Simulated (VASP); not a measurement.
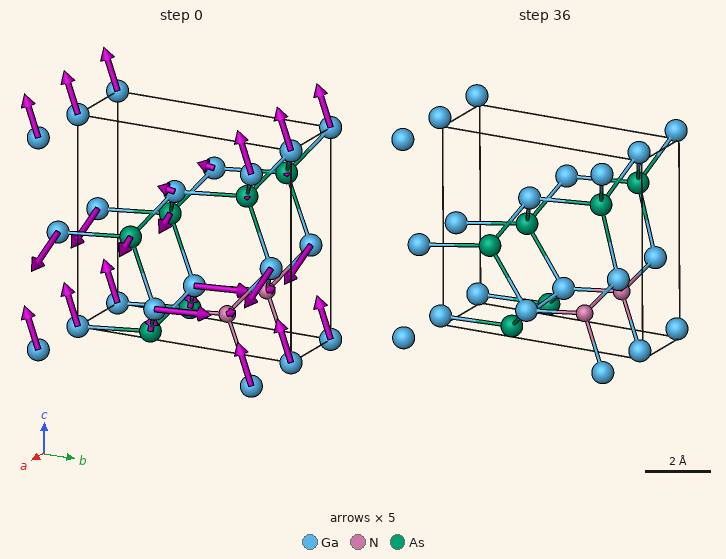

The structure of crystalline Ga₄As₃N (a generated structure, set up in Cm) before (left) and after (right) a relaxation, at one scale. The purple arrows give the displacements (the part carried along by the change of the cell is left out), magnified 5 times.

Style: ball-and-stick. Shown: the cell of the calculation, repeated 2 × 1 × 1 with one cell outlined, slightly off an axis.

The run lets cell and atoms move.

The calculation used Kohn-Sham DFT of a periodic cell, PBEsol, VASP PAW PBE potentials, recommended (VASP 6.6.1).

Input
```
PREC = Accurate
ENCUT = 200
EDIFF = 1E-6
ISMEAR = 0
SIGMA = 0.02
LREAL = False
LASPH = True
NELM = 60
ALGO = Normal
ISIF = 3
LWAVE = False
LCHARG = False
GGA = PS
IBRION = 2
NSW = 60
EDIFFG = -0.01
KPAR = 2
```

Command:
```bash
cat potpaw_PBE.64/Ga_d/POTCAR potpaw_PBE.64/N/POTCAR potpaw_PBE.64/As/POTCAR > POTCAR
mpirun -np 2 vasp_std > vasp.out
```

What changed between the two?

Over 36 geometry steps the energy falls by 732 meV per atom. Largest force component: 3.2 eV/Å at the start, 0.008 eV/Å at the end. The pressure goes from −40.19 to −0.02 GPa. A Ga atom moves most relative to the cell: 0.37 Å roughly along [1 2 0]. Largest moves by element: Ga 0.37 Å, As 0.15 Å, N 0.06 Å. Cell: a 3.846 → 3.597 Å (−6.5 %), b 6.662 → 6.231 Å (−6.5 %), c 6.662 → 6.233 Å (−6.4 %), α 99.6° → 100.1°. Volume −18.3 %. Some distances before and after: Ga–N 2.355 → 1.885 Å, Ga–N 2.355 → 1.922 Å, Ga–N 2.355 → 2.010 Å, As–Ga 2.355 → 2.252 Å. Among the angles between lasting bonds that change: Ga–N–Ga 109.5° → 126.9°, N–Ga–N 109.5° → 126.9°, As–Ga–As 109.5° → 95.4°. The space group stays Cm (No. 8). At step 1 the optimiser overshot: the energy rose above the start, and later steps came back. The volume changes by over a tenth within one run on a fixed set of plane waves, so the end point should be relaxed again from the new cell.

The PBEsol cell relaxation behind this (8 atoms in its input) took 20 min of wall time on 2 MPI ranks of AMD EPYC 7R13 (Zen 3). The host was shared with other jobs, which can slow a run.

Follow-up:

A setting needs another look in the VASP run above. ENCUT = 200 eV lies below the default cutoff (ENMAX) of the N potential. An incomplete basis shows most in the stress, where it acts as a false pressure (Pulay stress), and so also in a relaxed cell. The usual choice for stresses is about 1.3 times the largest ENMAX.

So the calculation was run again with this line in the INCAR, and nothing else changed:

```
ENCUT = 520
```

|  | first run | second run |
| --- | --- | --- |
| relaxed volume per atom (Å³) | 16.44 | 19.42 |
| relaxed length of the first cell vector (Å) | 3.597 | 3.805 |
| relaxed length of the second cell vector (Å) | 6.231 | 6.568 |
| relaxed length of the third cell vector (Å) | 6.233 | 6.604 |

With the change the relaxed volume per atom grows by 2.98 Å³ (18 %). As far as this setting goes, the second run's values are the better ones. The other settings and the input cell are as before, and weren't tested.

Both runs used VASP 6.6.1, the later one in a build with local bug fixes that don't change this comparison. The second took 131 min on one core of an Intel Xeon Platinum 8375C, on a shared host.
